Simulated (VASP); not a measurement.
**GaAs: geometry relaxation (part 3 of 3)**

The same run, continued: GaAs (2 atoms in the cell); Kohn-Sham DFT of a periodic cell, PBE, VASP PAW PBE potentials, recommended, no spin polarisation (VASP 6.6.1); cutoff 200 eV, 10×10×10 k-mesh, Gaussian smearing of 0.02 eV. The structure derives from an entry of the Crystallography Open Database.

Geometry of the input (Å; fractional positions):
```
0.0000  2.7100  2.7100
2.7100  0.0000  2.7100
2.7100  2.7100  0.0000
Ga 1.0000  0.0000  -0.0000
As 0.2500  0.2500  0.2500
```

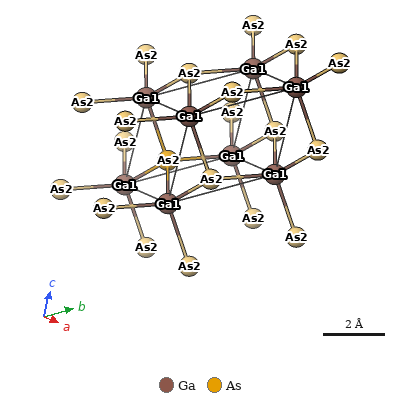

The geometry at step 7, counting from 0 (ball-and-stick view of the cell of the calculation, seen slightly off an axis; neighbours outside the cell are drawn fainter; atoms are numbered from 1 in the order of the input).

## Parts of OUTCAR, continued
```
  FORCE on cell =-STRESS in cart. coord.  units (eV):
  Direction    XX          YY          ZZ          XY          YZ          ZX
  --------------------------------------------------------------------------------------
  -------------------------------------------------------------------------------------
  Total       -0.0369212     -0.0369212     -0.0369212      0.0000000      0.0000000      0.0000000
  in kB       -1.5785289     -1.5785289     -1.5785289      0.0000000      0.0000000      0.0000000
  external PRESSURE =      -1.5785289 kB  Pullay stress =       0.0000000 kB

 VOLUME and BASIS-vectors are now :
 -----------------------------------------------------------------------------
  energy-cutoff  :      200.00
  volume of cell :       37.47
      direct lattice vectors                 reciprocal lattice vectors
     0.000000000  2.656040296  2.656040296    -0.188250156  0.188250156  0.188250156
     2.656040296  0.000000000  2.656040296     0.188250156 -0.188250156  0.188250156
     2.656040296  2.656040296 -0.000000000     0.188250156  0.188250156 -0.188250156

 POSITION                                       TOTAL-FORCE (eV/Angst)
 -----------------------------------------------------------------------------------
      0.00000      0.00000      0.00000        -0.000000     -0.000000     -0.000000
      1.32802      1.32802      1.32802         0.000000      0.000000      0.000000
 -----------------------------------------------------------------------------------
    total drift:                                0.000004      0.000004     -0.000000

  FREE ENERGIE OF THE ION-ELECTRON SYSTEM (eV)
  ---------------------------------------------------
  free  energy   TOTEN  =        -7.6208496198 eV

  energy  without entropy=       -7.6208496198  energy(sigma->0) =       -7.62084962

--------------------------------------- Ionic step       13  -------------------------------------------

 number of electron      18.0000063 magnetization

------------------------ aborting loop because EDIFF is reached ----------------------------------------

  FORCE on cell =-STRESS in cart. coord.  units (eV):
  Direction    XX          YY          ZZ          XY          YZ          ZX
  --------------------------------------------------------------------------------------
  -------------------------------------------------------------------------------------
  Total       -0.0211608     -0.0211608     -0.0211608      0.0000000      0.0000000     -0.0000000
  in kB       -0.9048819     -0.9048819     -0.9048819      0.0000000      0.0000000     -0.0000000
  external PRESSURE =      -0.9048819 kB  Pullay stress =       0.0000000 kB

 VOLUME and BASIS-vectors are now :
 -----------------------------------------------------------------------------
  energy-cutoff  :      200.00
  volume of cell :       37.47
      direct lattice vectors                 reciprocal lattice vectors
     0.000000000  2.655869016  2.655869016    -0.188262296  0.188262296  0.188262296
     2.655869016  0.000000000  2.655869016     0.188262296 -0.188262296  0.188262296
     2.655869016  2.655869016 -0.000000000     0.188262296  0.188262296 -0.188262296

 POSITION                                       TOTAL-FORCE (eV/Angst)
 -----------------------------------------------------------------------------------
      0.00000      0.00000      0.00000        -0.000000     -0.000000     -0.000000
      1.32793      1.32793      1.32793         0.000000      0.000000      0.000000
 -----------------------------------------------------------------------------------
    total drift:                                0.000004      0.000004     -0.000000

  FREE ENERGIE OF THE ION-ELECTRON SYSTEM (eV)
  ---------------------------------------------------
  free  energy   TOTEN  =        -7.6208563471 eV

  energy  without entropy=       -7.6208563471  energy(sigma->0) =       -7.62085635

--------------------------------------- Ionic step       14  -------------------------------------------

 number of electron      18.0000065 magnetization

 Free energy of the ion-electron system (eV)
  ---------------------------------------------------
  ext. energy  EPLUGINS =         0.00000000
  ---------------------------------------------------
  free energy    TOTEN  =        -7.62086253 eV

  energy without entropy =       -7.62086253  energy(sigma->0) =       -7.62086253

 E-fermi :   5.9540     XC(G=0): -10.4557

 val. band max:        5.8746335129   @ k =   0.0000   0.0000   0.0000
 cond. band min:       6.9200329651   @ k =   0.5000   0.5000   0.0000
 fundamental gap:      1.0453994522
 Fermi energy:         5.9539983436

 k-point     1 :       0.0000    0.0000    0.0000
  band No.  band energies     occupation
      1      -9.7819      2.00000
      2      -9.7819      2.00000
      3      -9.7819      2.00000
      4      -9.6093      2.00000
      5      -9.6093      2.00000
      6      -8.3651      2.00000
      7       5.8746      2.00000
      8       5.8746      2.00000
      9       5.8746      2.00000
     10       7.8926      0.00000
     11       9.6191      0.00000
     12       9.6191      0.00000
     13       9.6192      0.00000

 k-point     2 :       0.1000    0.0000    0.0000
  band No.  band energies     occupation
      1      -9.8015      2.00000
      2      -9.7825      2.00000
      3      -9.7825      2.00000
      4      -9.6348      2.00000
      5      -9.6348      2.00000
      6      -8.2126      2.00000
      7       4.4242      2.00000
      8       5.6596      2.00000
      9       5.6596      2.00000
     10       8.4242      0.00000
     11       9.9216      0.00000
     12       9.9216      0.00000
     13      10.1821      0.00000

 k-point     3 :       0.2000    0.0000    0.0000
  band No.  band energies     occupation
      1      -9.8447      2.00000
      2      -9.7767      2.00000
      3      -9.7767      2.00000
      4      -9.6587      2.00000
      5      -9.6587      2.00000
      6      -7.7767      2.00000
      7       2.2894      2.00000
      8       5.2149      2.00000
      9       5.2149      2.00000
     10       8.1567      0.00000
     11      10.4703      0.00000
     12      10.4703      0.00000
     13      11.9087      0.00000

 k-point     4 :       0.3000    0.0000    0.0000
  band No.  band energies     occupation
      1      -9.8700      2.00000
      2      -9.7426      2.00000
      3      -9.7426      2.00000
      4      -9.6177      2.00000
      5      -9.6176      2.00000
      6      -7.1155      2.00000
      7       0.3055      2.00000
      8       4.7968      2.00000
      9       4.7968      2.00000
     10       7.7703      0.00000
     11      10.6869      0.00000
     12      10.6869      0.00000
     13      13.5907      0.00000

 k-point     5 :       0.4000    0.0000    0.0000
  band No.  band energies     occupation
      1      -9.9105      2.00000
      2      -9.7385      2.00000
      3      -9.7385      2.00000
      4      -9.6200      2.00000
      5      -9.6200      2.00000
      6      -6.3727      2.00000
      7      -1.2608      2.00000
      8       4.5188      2.00000
      9       4.5188      2.00000
     10       7.5159      0.00000
     11      10.5889      0.00000
     12      10.5889      0.00000
     13      13.8226      0.00000

 [... the levels of 18 k-points are left out ...]

 k-point    24 :       0.4000    0.3000    0.0000
  band No.  band energies     occupation
      1      -9.9232      2.00000
      2      -9.7009      2.00000
      3      -9.6933      2.00000
      4      -9.6732      2.00000
      5      -9.6167      2.00000
      6      -6.1078      2.00000
      7      -0.3469      2.00000
      8       2.5663      2.00000
      9       2.9989      2.00000
     10       7.4855      0.00000
     11       8.7393      0.00000
     12      14.1365      0.00000
     13      14.6645      0.00000

 [... further k-points ...]

------------------------ aborting loop because EDIFF is reached ----------------------------------------

  FORCE on cell =-STRESS in cart. coord.  units (eV):
  Direction    XX          YY          ZZ          XY          YZ          ZX
  --------------------------------------------------------------------------------------
  -------------------------------------------------------------------------------------
  Total        0.0025392      0.0025392      0.0025392      0.0000000      0.0000000      0.0000000
  in kB        0.1086225      0.1086225      0.1086225      0.0000000      0.0000000      0.0000000
  external PRESSURE =       0.1086225 kB  Pullay stress =       0.0000000 kB

 VOLUME and BASIS-vectors are now :
 -----------------------------------------------------------------------------
  energy-cutoff  :      200.00
  volume of cell :       37.45
      direct lattice vectors                 reciprocal lattice vectors
     0.000000000  2.655526457  2.655526457    -0.188286582  0.188286582  0.188286582
     2.655526457  0.000000000  2.655526457     0.188286582 -0.188286582  0.188286582
     2.655526457  2.655526457 -0.000000000     0.188286582  0.188286582 -0.188286582

 POSITION                                       TOTAL-FORCE (eV/Angst)
 -----------------------------------------------------------------------------------
      0.00000      0.00000      0.00000         0.000000      0.000000      0.000000
      1.32776      1.32776      1.32776        -0.000000     -0.000000     -0.000000
 -----------------------------------------------------------------------------------
    total drift:                                0.000004      0.000004     -0.000000

  FREE ENERGIE OF THE ION-ELECTRON SYSTEM (eV)
  ---------------------------------------------------
  free  energy   TOTEN  =        -7.6208625286 eV

  energy  without entropy=       -7.6208625286  energy(sigma->0) =       -7.62086253

 reached required accuracy - stopping structural energy minimisation
```

## CONTCAR
```
GaAs
   1.00000000000000
     0.0000000000000000    2.6555264572926887    2.6555264572926887
     2.6555264572926887    0.0000000000000000    2.6555264572926887
     2.6555264572926887    2.6555264572926887   -0.0000000000000000
  Ga              As
     1     1
Direct
     0.0000000000000000    0.0000000000000000    0.0000000000000000
     0.2500000000000000    0.2500000000000000    0.2500000000000000

  0.00000000E+00  0.00000000E+00  0.00000000E+00
  0.00000000E+00  0.00000000E+00  0.00000000E+00
```

## Trajectory as extended XYZ (Å, eV, eV/Å), 14 frames, from step=0 to step=13
```
2
Lattice="0.0000 2.7100 2.7100 2.7100 0.0000 2.7100 2.7100 2.7100 0.0000" Properties=species:S:1:pos:R:3:forces:R:3 step=0 energy=-7.49730
Ga    0.0000    0.0000    0.0000    0.0000   0.0000   0.0000
As    1.3550    1.3550    1.3550    0.0000   0.0000   0.0000
2
Lattice="0.0000 2.4410 2.4410 2.4410 0.0000 2.4410 2.4410 2.4410 -0.0000" Properties=species:S:1:pos:R:3:forces:R:3 step=1 energy=-5.66904
Ga    2.4410    0.0000    2.4410    0.0000   0.0000   0.0000
As    1.2205    1.2205    1.2205    0.0000   0.0000   0.0000
2
Lattice="0.0000 2.6598 2.6598 2.6598 0.0000 2.6598 2.6598 2.6598 -0.0000" Properties=species:S:1:pos:R:3:forces:R:3 step=2 energy=-7.62011
Ga    0.0000    0.0000    0.0000    0.0000   0.0000   0.0000
As    1.3299    1.3299    1.3299    0.0000   0.0000   0.0000
2
Lattice="0.0000 2.6554 2.6554 2.6554 0.0000 2.6554 2.6554 2.6554 -0.0000" Properties=species:S:1:pos:R:3:forces:R:3 step=3 energy=-7.62086
Ga    2.6554    0.0000    2.6554    0.0000   0.0000   0.0000
As    1.3277    1.3277    1.3277    0.0000   0.0000   0.0000
2
Lattice="0.0000 2.6565 2.6565 2.6565 0.0000 2.6565 2.6565 2.6565 -0.0000" Properties=species:S:1:pos:R:3:forces:R:3 step=4 energy=-7.62082
Ga    0.0000    0.0000    0.0000    0.0000   0.0000   0.0000
As    1.3282    1.3282    1.3282    0.0000   0.0000   0.0000
2
Lattice="0.0000 2.6564 2.6564 2.6564 0.0000 2.6564 2.6564 2.6564 -0.0000" Properties=species:S:1:pos:R:3:forces:R:3 step=5 energy=-7.62083
Ga    5.3128    5.3128    5.3128    0.0000   0.0000   0.0000
As    1.3282    1.3282    1.3282    0.0000   0.0000   0.0000
2
Lattice="0.0000 2.6562 2.6562 2.6562 0.0000 2.6562 2.6562 2.6562 -0.0000" Properties=species:S:1:pos:R:3:forces:R:3 step=6 energy=-7.62084
Ga    0.0000    0.0000    0.0000    0.0000   0.0000   0.0000
As    1.3281    1.3281    1.3281    0.0000   0.0000   0.0000
2
Lattice="0.0000 2.6562 2.6562 2.6562 0.0000 2.6562 2.6562 2.6562 -0.0000" Properties=species:S:1:pos:R:3:forces:R:3 step=7 energy=-7.62084
Ga    0.0000    0.0000    0.0000    0.0000   0.0000   0.0000
As    1.3281    1.3281    1.3281    0.0000   0.0000   0.0000
2
Lattice="0.0000 2.6562 2.6562 2.6562 0.0000 2.6562 2.6562 2.6562 -0.0000" Properties=species:S:1:pos:R:3:forces:R:3 step=8 energy=-7.62084
Ga    0.0000    0.0000    0.0000    0.0000   0.0000   0.0000
As    1.3281    1.3281    1.3281    0.0000   0.0000   0.0000
2
Lattice="0.0000 2.6562 2.6562 2.6562 0.0000 2.6562 2.6562 2.6562 -0.0000" Properties=species:S:1:pos:R:3:forces:R:3 step=9 energy=-7.62084
Ga    0.0000    0.0000    0.0000    0.0000   0.0000   0.0000
As    1.3281    1.3281    1.3281    0.0000   0.0000   0.0000
2
Lattice="0.0000 2.6561 2.6561 2.6561 0.0000 2.6561 2.6561 2.6561 -0.0000" Properties=species:S:1:pos:R:3:forces:R:3 step=10 energy=-7.62085
Ga    0.0000    0.0000    0.0000    0.0000   0.0000   0.0000
As    1.3281    1.3281    1.3281    0.0000   0.0000   0.0000
2
Lattice="0.0000 2.6560 2.6560 2.6560 0.0000 2.6560 2.6560 2.6560 -0.0000" Properties=species:S:1:pos:R:3:forces:R:3 step=11 energy=-7.62085
Ga    0.0000    0.0000    0.0000    0.0000   0.0000   0.0000
As    1.3280    1.3280    1.3280    0.0000   0.0000   0.0000
2
Lattice="0.0000 2.6559 2.6559 2.6559 0.0000 2.6559 2.6559 2.6559 -0.0000" Properties=species:S:1:pos:R:3:forces:R:3 step=12 energy=-7.62086
Ga    0.0000    0.0000    0.0000    0.0000   0.0000   0.0000
As    1.3279    1.3279    1.3279    0.0000   0.0000   0.0000
2
Lattice="0.0000 2.6555 2.6555 2.6555 0.0000 2.6555 2.6555 2.6555 -0.0000" Properties=species:S:1:pos:R:3:forces:R:3 step=13 energy=-7.62086
Ga    0.0000    0.0000    0.0000    0.0000   0.0000   0.0000
As    1.3278    1.3278    1.3278    0.0000   0.0000   0.0000
```

## Key numbers

- outcome: converged
- space group (tolerance 0.01 Å): F-43m (216)
- electrons treated: 18
- free energy: −7.6209 eV
- gap on the k-point mesh: 1.05 eV
- pressure: 0.01 GPa
- final volume: 37.45 Å³
- largest force (length of the vector) at the end: under 0.001 eV/Å
- final cell: a = 3.755 Å, b = 3.755 Å, c = 3.755 Å, α = 60.00°, β = 60.00°, γ = 60.00°
- wall time: 46 s
- peak memory: 0.12 GiB

The volume changed by more than 5 % on the plane waves of the start, so the result carries a basis error; a second relaxation from the end is advised.

Hardware used: one MPI rank of Intel Xeon Platinum 8488C (Sapphire Rapids). The host was shared with other jobs.

Follow-up:

There is a fault in the input of the VASP run above. ENCUT = 200 eV lies below the default cutoff (ENMAX) of the Ga_d potential. An incomplete basis shows most in the stress, where it acts as a false pressure (Pulay stress), and so also in a relaxed cell. The usual choice for stresses is about 1.3 times the largest ENMAX.

So the calculation was run again with this line in the INCAR, and nothing else changed:

```
ENCUT = 380
```

|  | first run | second run |
| --- | --- | --- |
| relaxed volume per atom (Å³) | 18.73 | 23.74 |
| relaxed length of the first cell vector (Å) | 3.755 | 4.064 |
| gap on the k mesh (eV) | 1.05 | 0.15 |

With the change the relaxed volume per atom grows by 5.01 Å³ (27 %) and the gap falls by 0.90 eV. As far as this setting goes, the second run's values are the better ones. But the second run ends far from its input cell, whose plane waves it kept, so it should be relaxed again from there. The other settings and the input cell are as before, and weren't tested.

Both runs used VASP 6.6.1, the later one in a build with local bug fixes that don't change this comparison. The second took 27 s on one core of an Intel Xeon 6975P-C, on a shared host.

The run was started with:

```sh
cat potpaw_PBE.64/Ga_d/POTCAR potpaw_PBE.64/As/POTCAR > POTCAR
mpirun -np 1 vasp_std > vasp.out
```
